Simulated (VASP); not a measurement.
Run report: GaBPN, geometry relaxation (part 2 of 6)

The same run, continued: GaBPN (interface cell, 16 atoms in the cell); Kohn-Sham DFT of a periodic cell, LDA, VASP PAW LDA potentials, recommended, no spin polarisation (VASP 6.6.1); cutoff 220 eV, 3×2×1 k-mesh, Gaussian smearing of 0.05 eV. 

Geometry of the input (Å; fractional positions):
```
3.1958  0.0000  -0.0000
0.0000  4.5196  0.0000
-0.0000  0.0000  12.7834
B  0.0000  0.0000  0.0000
B  0.5000  0.5000  0.1258
B  -0.0000  0.0000  0.2515
B  0.5000  0.5000  0.3773
P  -0.0000  0.2500  0.1258
P  0.5000  0.7500  -0.0000
P  -0.0000  0.2500  0.3773
P  0.5000  0.7500  0.2515
Ga -0.0000  0.0000  0.5031
Ga 0.5000  0.5000  0.6273
Ga -0.0000  0.0000  0.7515
Ga 0.5000  0.5000  0.8758
N  -0.0000  0.2500  0.6273
N  0.5000  0.7500  0.5031
N  -0.0000  0.2500  0.8758
N  0.5000  0.7500  0.7515
```

### OSZICAR, continued
```
RMM:   4    -0.112254100665E+03   -0.16634E-03   -0.18327E-03   766   0.188E-01    0.509E-02
RMM:   5    -0.112254091545E+03    0.91204E-05   -0.26281E-04   728   0.778E-02    0.162E-02
RMM:   6    -0.112254094237E+03   -0.26920E-05   -0.69785E-05   718   0.364E-02    0.115E-02
RMM:   7    -0.112254094085E+03    0.15173E-06   -0.18696E-05   629   0.174E-02    0.362E-03
RMM:   8    -0.112254094165E+03   -0.79937E-07   -0.43487E-06   417   0.918E-03
  14 F= -.11225409E+03 E0= -.11225409E+03  d E =-.333171E-01
       N       E                     dE             d eps       ncg     rms          rms(c)
DAV:   1    -0.112258039945E+03   -0.39459E-02   -0.57824E-01   560   0.338E+00    0.222E-01
RMM:   2    -0.112259203864E+03   -0.11639E-02   -0.18663E-02   688   0.777E-01    0.982E-02
RMM:   3    -0.112259427452E+03   -0.22359E-03   -0.49261E-03   745   0.306E-01    0.405E-02
RMM:   4    -0.112259453662E+03   -0.26210E-04   -0.61542E-04   705   0.114E-01    0.220E-02
RMM:   5    -0.112259459254E+03   -0.55919E-05   -0.14924E-04   745   0.532E-02    0.784E-03
RMM:   6    -0.112259462393E+03   -0.31394E-05   -0.36608E-05   666   0.221E-02    0.392E-03
RMM:   7    -0.112259463168E+03   -0.77510E-06   -0.10602E-05   456   0.120E-02    0.125E-03
RMM:   8    -0.112259463423E+03   -0.25491E-06   -0.35896E-06   392   0.661E-03
  15 F= -.11225946E+03 E0= -.11225946E+03  d E =-.536926E-02
       N       E                     dE             d eps       ncg     rms          rms(c)
DAV:   1    -0.112259939530E+03   -0.47636E-03   -0.19522E-01   584   0.196E+00    0.129E-01
RMM:   2    -0.112260310518E+03   -0.37099E-03   -0.61039E-03   688   0.445E-01    0.574E-02
RMM:   3    -0.112260380735E+03   -0.70217E-04   -0.16311E-03   736   0.178E-01    0.234E-02
RMM:   4    -0.112260391466E+03   -0.10731E-04   -0.21851E-04   705   0.676E-02    0.128E-02
RMM:   5    -0.112260393374E+03   -0.19081E-05   -0.48580E-05   733   0.306E-02    0.472E-03
RMM:   6    -0.112260394285E+03   -0.91095E-06   -0.11491E-05   523   0.129E-02    0.213E-03
RMM:   7    -0.112260394507E+03   -0.22214E-06   -0.36362E-06   382   0.850E-03
  16 F= -.11226039E+03 E0= -.11226039E+03  d E =-.630034E-02
       N       E                     dE             d eps       ncg     rms          rms(c)
DAV:   1    -0.112262087672E+03   -0.16934E-02   -0.13898E-01   528   0.170E+00    0.128E-01
RMM:   2    -0.112262362400E+03   -0.27473E-03   -0.51787E-03   672   0.405E-01    0.579E-02
RMM:   3    -0.112262459203E+03   -0.96803E-04   -0.16657E-03   746   0.179E-01    0.255E-02
RMM:   4    -0.112262472653E+03   -0.13450E-04   -0.22712E-04   703   0.707E-02    0.160E-02
RMM:   5    -0.112262474634E+03   -0.19818E-05   -0.56640E-05   738   0.312E-02    0.468E-03
RMM:   6    -0.112262475319E+03   -0.68424E-06   -0.11750E-05   540   0.131E-02    0.321E-03
RMM:   7    -0.112262475603E+03   -0.28463E-06   -0.41679E-06   399   0.835E-03
  17 F= -.11226248E+03 E0= -.11226248E+03  d E =-.208110E-02
       N       E                     dE             d eps       ncg     rms          rms(c)
DAV:   1    -0.112262895556E+03   -0.42024E-03   -0.10653E-01   576   0.149E+00    0.112E-01
RMM:   2    -0.112263106656E+03   -0.21110E-03   -0.39721E-03   671   0.355E-01    0.507E-02
RMM:   3    -0.112263182805E+03   -0.76149E-04   -0.12871E-03   751   0.157E-01    0.225E-02
RMM:   4    -0.112263193438E+03   -0.10633E-04   -0.17617E-04   705   0.621E-02    0.144E-02
RMM:   5    -0.112263194944E+03   -0.15056E-05   -0.44175E-05   720   0.276E-02    0.418E-03
RMM:   6    -0.112263195485E+03   -0.54137E-06   -0.95239E-06   520   0.124E-02
  18 F= -.11226320E+03 E0= -.11226320E+03  d E =-.280098E-02
       N       E                     dE             d eps       ncg     rms          rms(c)
DAV:   1    -0.112263208191E+03   -0.13247E-04   -0.36116E-03   624   0.271E-01    0.202E-02
RMM:   2    -0.112263215110E+03   -0.69194E-05   -0.12715E-04   685   0.613E-02    0.905E-03
RMM:   3    -0.112263217236E+03   -0.21260E-05   -0.37837E-05   692   0.259E-02    0.427E-03
RMM:   4    -0.112263217451E+03   -0.21481E-06   -0.52295E-06   452   0.117E-02
  19 F= -.11226322E+03 E0= -.11226322E+03  d E =-.282294E-02
       N       E                     dE             d eps       ncg     rms          rms(c)
DAV:   1    -0.112263688485E+03   -0.47125E-03   -0.13531E-01   512   0.158E+00    0.121E-01
RMM:   2    -0.112263959771E+03   -0.27129E-03   -0.40618E-03   660   0.325E-01    0.501E-02
RMM:   3    -0.112264015799E+03   -0.56028E-04   -0.10251E-03   762   0.135E-01    0.231E-02
RMM:   4    -0.112264020509E+03   -0.47100E-05   -0.11822E-04   696   0.463E-02    0.114E-02
RMM:   5    -0.112264020940E+03   -0.43128E-06   -0.29810E-05   675   0.227E-02    0.294E-03
RMM:   6    -0.112264021435E+03   -0.49495E-06   -0.76652E-06   491   0.112E-02
  20 F= -.11226402E+03 E0= -.11226402E+03  d E =-.803984E-03
       N       E                     dE             d eps       ncg     rms          rms(c)
DAV:   1    -0.112264042816E+03   -0.21876E-04   -0.72160E-03   576   0.364E-01    0.278E-02
RMM:   2    -0.112264057540E+03   -0.14724E-04   -0.21810E-04   661   0.750E-02    0.115E-02
RMM:   3    -0.112264060722E+03   -0.31817E-05   -0.56794E-05   738   0.318E-02    0.558E-03
RMM:   4    -0.112264060895E+03   -0.17334E-06   -0.68257E-06   474   0.120E-02
  21 F= -.11226406E+03 E0= -.11226406E+03  d E =-.843444E-03
       N       E                     dE             d eps       ncg     rms          rms(c)
DAV:   1    -0.112264211676E+03   -0.15095E-03   -0.33505E-02   528   0.849E-01    0.665E-02
RMM:   2    -0.112264268979E+03   -0.57302E-04   -0.11728E-03   676   0.198E-01    0.289E-02
RMM:   3    -0.112264280722E+03   -0.11743E-04   -0.33180E-04   741   0.825E-02    0.112E-02
RMM:   4    -0.112264283808E+03   -0.30865E-05   -0.49438E-05   673   0.327E-02    0.792E-03
RMM:   5    -0.112264284050E+03   -0.24207E-06   -0.11068E-05   551   0.148E-02    0.265E-03
RMM:   6    -0.112264284156E+03   -0.10625E-06   -0.26254E-06   367   0.895E-03
  22 F= -.11226428E+03 E0= -.11226428E+03  d E =-.223261E-03
```

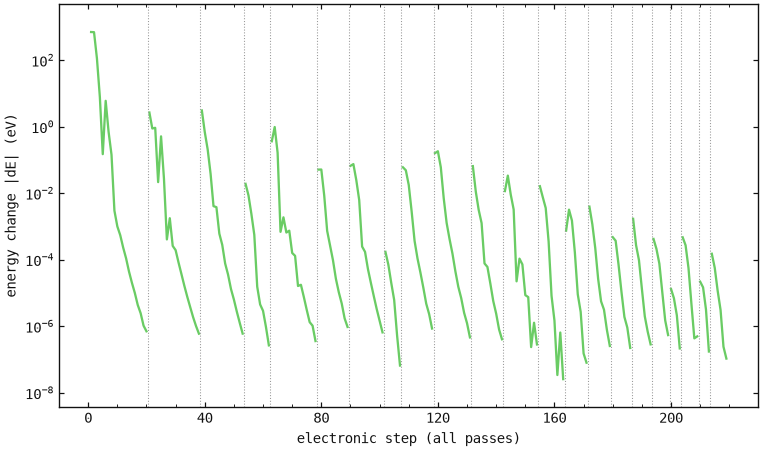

Fig. 1: Convergence of the self-consistent field: energy change |dE| against the electronic step. Each stretch between dotted lines is the SCF of one geometry step of a relaxation. The 22 ionic steps take 4 to 20 electronic steps each. The density is held fixed in the first few steps, and dE rises again when its update begins.

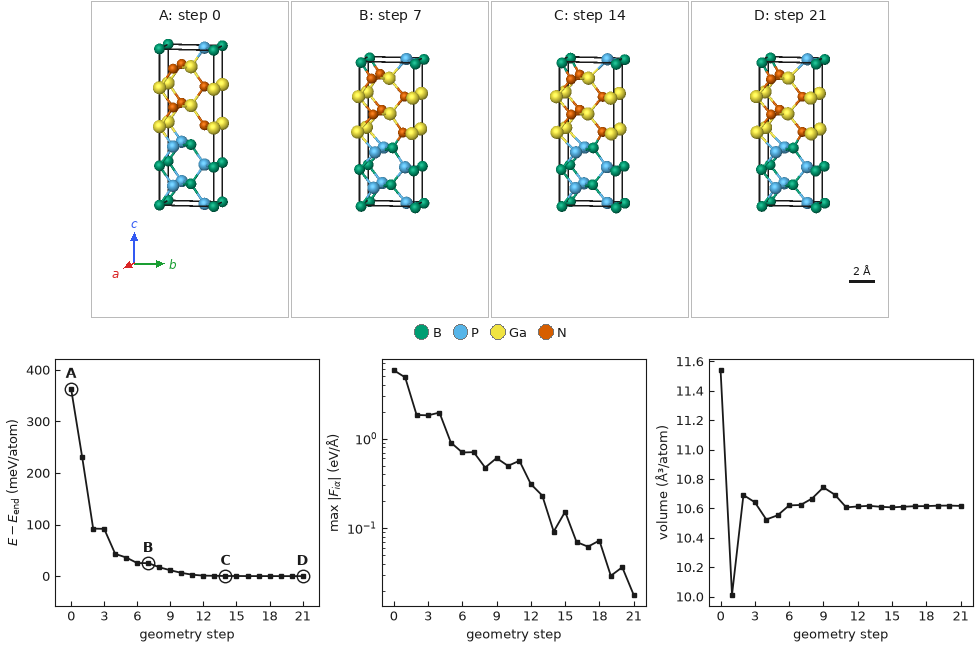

Fig. 2: Frames of the relaxation (ball-and-stick view of the cell of the calculation, seen slightly off an axis) above the curves, on which the letters mark them (steps are counted from 0).

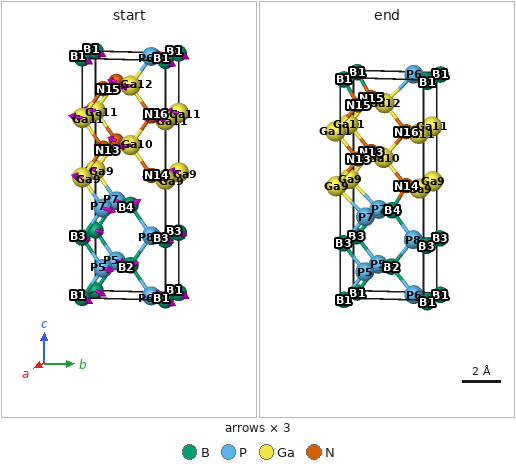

Fig. 3: Before (left) and after (right) the relaxation, at one scale (ball-and-stick view of the cell of the calculation, seen slightly off an axis). The pink arrows give the displacements (without the part carried along by the change of the cell), magnified 3 times. The largest moves relative to the cell, 0.26 Å, are those of Ga10 and Ga11. By element the largest moves are Ga 0.26 Å, P 0.25 Å, B 0.23 Å, N 0.18 Å. Cell: a stays at 3.196 Å, b stays at 4.520 Å, c 12.783 → 11.761 Å (−8.0 %). Volume −8.0 %. Among the contacts that change: B4–N14 1.965 → 1.536 Å, B1–N15 1.949 → 1.536 Å, P6–Ga12 1.949 → 2.240 Å, P7–Ga9 1.965 → 2.240 Å. Among the angles that change: B3–P7–Ga9 109.8° → 95.3°, B2–P6–Ga12 109.5° → 95.3°, P6–Ga12–N16 109.1° → 96.8°. The energy falls by 363 meV per atom in 21 geometry steps. The largest force component goes from 5.8 to 0.018 eV/Å. (Atoms are counted from 1 in the order of the input.)

### Parts of OUTCAR
```
SYSTEM = GaBPN
   PREC = Accurate
   ENCUT = 220
   EDIFF = 1E-6
   ISMEAR = 0
   LREAL = .False.
   LASPH = .True.
   NELM = 60
   ISIF = 3
   IBRION = 2
   NSW = 60
   EDIFFG = -0.02

 ion  position               nearest neighbor table
   1  0.000  0.000  0.000-  15 1.95   6 1.96   6 1.96   5 1.97
   2  0.500  0.500  0.126-   5 1.96   5 1.96   6 1.97   8 1.97
   3  0.000  0.000  0.252-   8 1.96   8 1.96   7 1.97   5 1.97
   4  0.500  0.500  0.377-   7 1.96   7 1.96   8 1.97  14 1.97
   5  0.000  0.250  0.126-   2 1.96   2 1.96   1 1.97   3 1.97
   6  0.500  0.750  0.000-  12 1.95   1 1.96   1 1.96   2 1.97
   7  0.000  0.250  0.377-   4 1.96   4 1.96   3 1.97   9 1.97
   8  0.500  0.750  0.252-   3 1.96   3 1.96   4 1.97   2 1.97
   9  0.000  0.000  0.503-  13 1.95  14 1.96  14 1.96   7 1.97
  10  0.500  0.500  0.627-  14 1.95  16 1.95  13 1.96  13 1.96
  11  0.000  0.000  0.752-  15 1.95  13 1.95  16 1.96  16 1.96
  12  0.500  0.500  0.876-  16 1.95   6 1.95  15 1.96  15 1.96
  13  0.000  0.250  0.627-   9 1.95  11 1.95  10 1.96  10 1.96
  14  0.500  0.750  0.503-  10 1.95   9 1.96   9 1.96   4 1.97
  15  0.000  0.250  0.876-  11 1.95   1 1.95  12 1.96  12 1.96
  16  0.500  0.750  0.752-  12 1.95  10 1.95  11 1.96  11 1.96

  LATTYP: Found a simple orthorhombic cell.
 ALAT       =     3.1958207093
 B/A-ratio  =     1.4142135624
 C/A-ratio  =     4.0000408537

  Lattice vectors:

 A1 = (   3.1958207093,   0.0000000000,   0.0000000000)
 A2 = (   0.0000000000,   4.5195729900,   0.0000000000)
 A3 = (   0.0000000000,   0.0000000000,  12.7834133984)

Analysis of symmetry for initial positions (statically):
=====================================================================
 Subroutine PRICEL returns:
 Original cell was already a primitive cell.

 Routine SETGRP: Setting up the symmetry group for a
 simple orthorhombic supercell.

 Subroutine GETGRP returns: Found  2 space group operations
 (whereof  2 operations were pure point group operations)
 out of a pool of  8 trial point group operations.

The static configuration has the point symmetry C_1h.

Analysis of symmetry for dynamics (positions and initial velocities):
=====================================================================
 Subroutine PRICEL returns:
 Original cell was already a primitive cell.

 Routine SETGRP: Setting up the symmetry group for a
 simple orthorhombic supercell.

 Subroutine GETGRP returns: Found  2 space group operations
 (whereof  2 operations were pure point group operations)
 out of a pool of  8 trial point group operations.

The dynamic configuration has the point symmetry C_1h.

 Subroutine INISYM returns: Found  2 space group operations
 (whereof  2 operations are pure point group operations),
 and found     1 'primitive' translations

----------------------------------------------------------------------------------------

                                     Primitive cell

  volume of cell :     184.6404

  direct lattice vectors                    reciprocal lattice vectors
     3.195820709  0.000000000  0.000000000     0.312908668  0.000000000  0.000000000
     0.000000000  4.519572990  0.000000000     0.000000000  0.221259841  0.000000000
     0.000000000  0.000000000 12.783413398     0.000000000  0.000000000  0.078226368

  length of vectors
     3.195820709  4.519572990 12.783413398     0.312908668  0.221259841  0.078226368

  position of ions in fractional coordinates (direct lattice)
     0.000000000  0.000000000  0.000000000
     0.500000000  0.500000000  0.125764940
     0.000000000  0.000000000  0.251529880
     0.500000000  0.500000000  0.377294820
     0.000000000  0.250000000  0.125764940
     0.500000000  0.750000000  0.000000000
     0.000000000  0.250000000  0.377294820
     0.500000000  0.750000000  0.251529880
     0.000000000  0.000000000  0.503059760
     0.500000000  0.500000000  0.627294820
     0.000000000  0.000000000  0.751529880
     0.500000000  0.500000000  0.875764940
     0.000000000  0.250000000  0.627294820
     0.500000000  0.750000000  0.503059760
     0.000000000  0.250000000  0.875764940
     0.500000000  0.750000000  0.751529880

  ion indices of the primitive-cell ions
   primitive index   ion index
                 1           1
                 2           2
                 3           3
                 4           4
                 5           5
                 6           6
                 7           7
                 8           8
                 9           9
                10          10
                11          11
                12          12
                13          13
                14          14
                15          15
                16          16

----------------------------------------------------------------------------------------

 KPOINTS: regular mesh

Automatic generation of k-mesh.
 Grid dimensions read from file:
 generate k-points for:    3    2    1

 Generating k-lattice:

  Cartesian coordinates                     Fractional coordinates (reciprocal lattice)
     0.104302889  0.000000000  0.000000000     0.333333333  0.000000000  0.000000000
     0.000000000  0.110629920  0.000000000     0.000000000  0.500000000  0.000000000
     0.000000000  0.000000000  0.078226368     0.000000000  0.000000000  1.000000000

  Length of vectors
     0.104302889  0.110629920  0.078226368

  Shift w.r.t. Gamma in fractional coordinates (k-lattice)
     0.000000000  0.000000000  0.000000000

 Subroutine IBZKPT returns following result:
 ===========================================

 Found      4 irreducible k-points:

 Following reciprocal coordinates:
            Coordinates               Weight
  0.000000  0.000000  0.000000      1.000000
  0.333333  0.000000  0.000000      2.000000
  0.000000  0.500000  0.000000      1.000000
  0.333333  0.500000  0.000000      2.000000
   k-points           NKPTS =      4   k-points in BZ     NKDIM =      4   number of bands    NBANDS=     64
   number of dos      NEDOS =    301   number of ions     NIONS =     16
   total plane-waves  NPLWV =  24576
   dimension x,y,z NGX =    16 NGY =   24 NGZ =   64
   dimension x,y,z NGXF=    32 NGYF=   48 NGZF=  128
   ions per type =               4   4   4   4
   NGX,Y,Z   is equivalent  to a cutoff of   8.32,  8.83,  8.32 a.u.
   NGXF,Y,Z  is equivalent  to a cutoff of  16.65, 17.66, 16.65 a.u.
 SYSTEM =  GaBPN
   PREC   = accura    normal or accurate (medium, high low for compatibility)
   ISTART =      0    job   : 0-new  1-cont  2-samecut
   ICHARG =      2    charge: 1-file 2-atom 10-const
   ISPIN  =      1    spin polarized calculation?
   LNONCOLLINEAR =      F non collinear calculations
   LSORBIT =      F    spin-orbit coupling
   LASPH  =      T    aspherical Exc in radial PAW
   ENCUT  =  220.0 eV  16.17 Ry    4.02 a.u.   3.87  5.47 15.46*2*pi/ulx,y,z
   NELM   =     60;   NELMIN=  2; NELMDL= -5     # of ELM steps
   EDIFF  = 0.1E-05   stopping-criterion for ELM
   LREAL  =      F    real-space projection
   EDIFFG = -.2E-01   stopping-criterion for IOM
   NSW    =     60    number of steps for IOM
   IBRION =      2    ionic relax: 0-MD 1-quasi-New 2-CG
   NFREE  =      1    steps in history (QN), initial steepest desc. (CG)
   ISIF   =      3    stress and relaxation
   ISYM   =      2    0-nonsym 1-usesym 2-fastsym
   POTIM  = 0.5000    time-step for ionic-motion
   TEBEG  =    0.0;   TEEND  =   0.0 temperature during run
   PSTRESS=    0.0 pullay stress
   NELECT =     104.0000    total number of electrons
   NUPDOWN=      -1.0000    fix difference up-down
   EMIN   =  10.00;   EMAX   =-10.00  energy-range for DOS
   EFERMI =   0.00;   METHOD = LEGACY
   ISMEAR =     0;   SIGMA  =   0.05  broadening in eV -4-tet -1-fermi 0-gaus
   EFERMI_NEDOS =   21; number of points for ismear=-14 and -15
   IALGO  =     68    algorithm
   IMIX   =      4    mixing-type and parameters
     AMIX     =   0.40;   BMIX     =  1.00
     AMIX_MAG =   1.60;   BMIX_MAG =  1.00
  volume/ion in A,a.u.               =      11.54        77.88
  Fermi-wavevector in a.u.,A,eV,Ry     =   1.352001  2.554912 24.870186  1.827907
  Thomas-Fermi vector in A             =   2.479376
   LORBIT       =      0    0 simple, 1 ext, 2 COOP (PROOUT), +10 PAW based schemes
   GGA     = CA    functional components
   LHFCALC =     F    Hartree Fock is set to
   AEXX    =    0.0000 exact exchange contribution
   IVDW    =     0    specifies the selected vdW correction
   LEPSILON=     F    determine dielectric tensor
   LRPA    =     F    only Hartree local field effects (RPA)
 conjugate gradient relaxation of ions
 non-spin polarized calculation
 RMM-DIIS sequential band-by-band and
 Gauss-broadening in eV      SIGMA  =   0.05
  energy-cutoff  :      220.00
  volume of cell :      184.64
 maximum number of plane-waves:      1368
 NGX is ok and might be reduce to    16
   NGX =  7   NGY = 11   NGZ = 31

--------------------------------------- Ionic step        1  -------------------------------------------

 number of electron     104.0000187 magnetization
```

(Continued in part 3 of 6.)

Run time: the LDA cell relaxation behind this (16 atoms in its input) took 55 s on 8 MPI ranks of AMD EPYC 7R13 (Zen 3). The command was `mpirun -np 8 vasp_std > vasp.out`. The host was shared with other jobs, which can slow a run.

Follow-up:

There is a fault in the input of the VASP run above. ENCUT = 220 eV lies below the default cutoff (ENMAX) of the N potential. An incomplete basis shows most in the stress, where it acts as a false pressure (Pulay stress), and so also in a relaxed cell. The usual choice for stresses is about 1.3 times the largest ENMAX.

The run was repeated with this line in the INCAR, all else as before:

```
ENCUT = 520
```

|  | first run | second run |
| --- | --- | --- |
| relaxed volume per atom (Å³) | 10.62 | 11.40 |
| relaxed length of the third cell vector (Å) | 11.761 | 12.626 |
| gap on the k mesh (eV) | 1.17 | 1.39 |

With the change the relaxed volume per atom grows by 0.78 Å³ (7.3 %) and the gap rises by 0.22 eV. As far as this setting goes, the second run's values are the better ones. The other settings and the input cell are as before, and weren't tested. Both runs hold part of the cell fixed (LATTICE_CONSTRAINTS).

Both runs used VASP 6.6.1, the later one in a build with local bug fixes that don't change this comparison. The second took 14 min on one core of an Intel Xeon Platinum 8259CL, on a shared host.
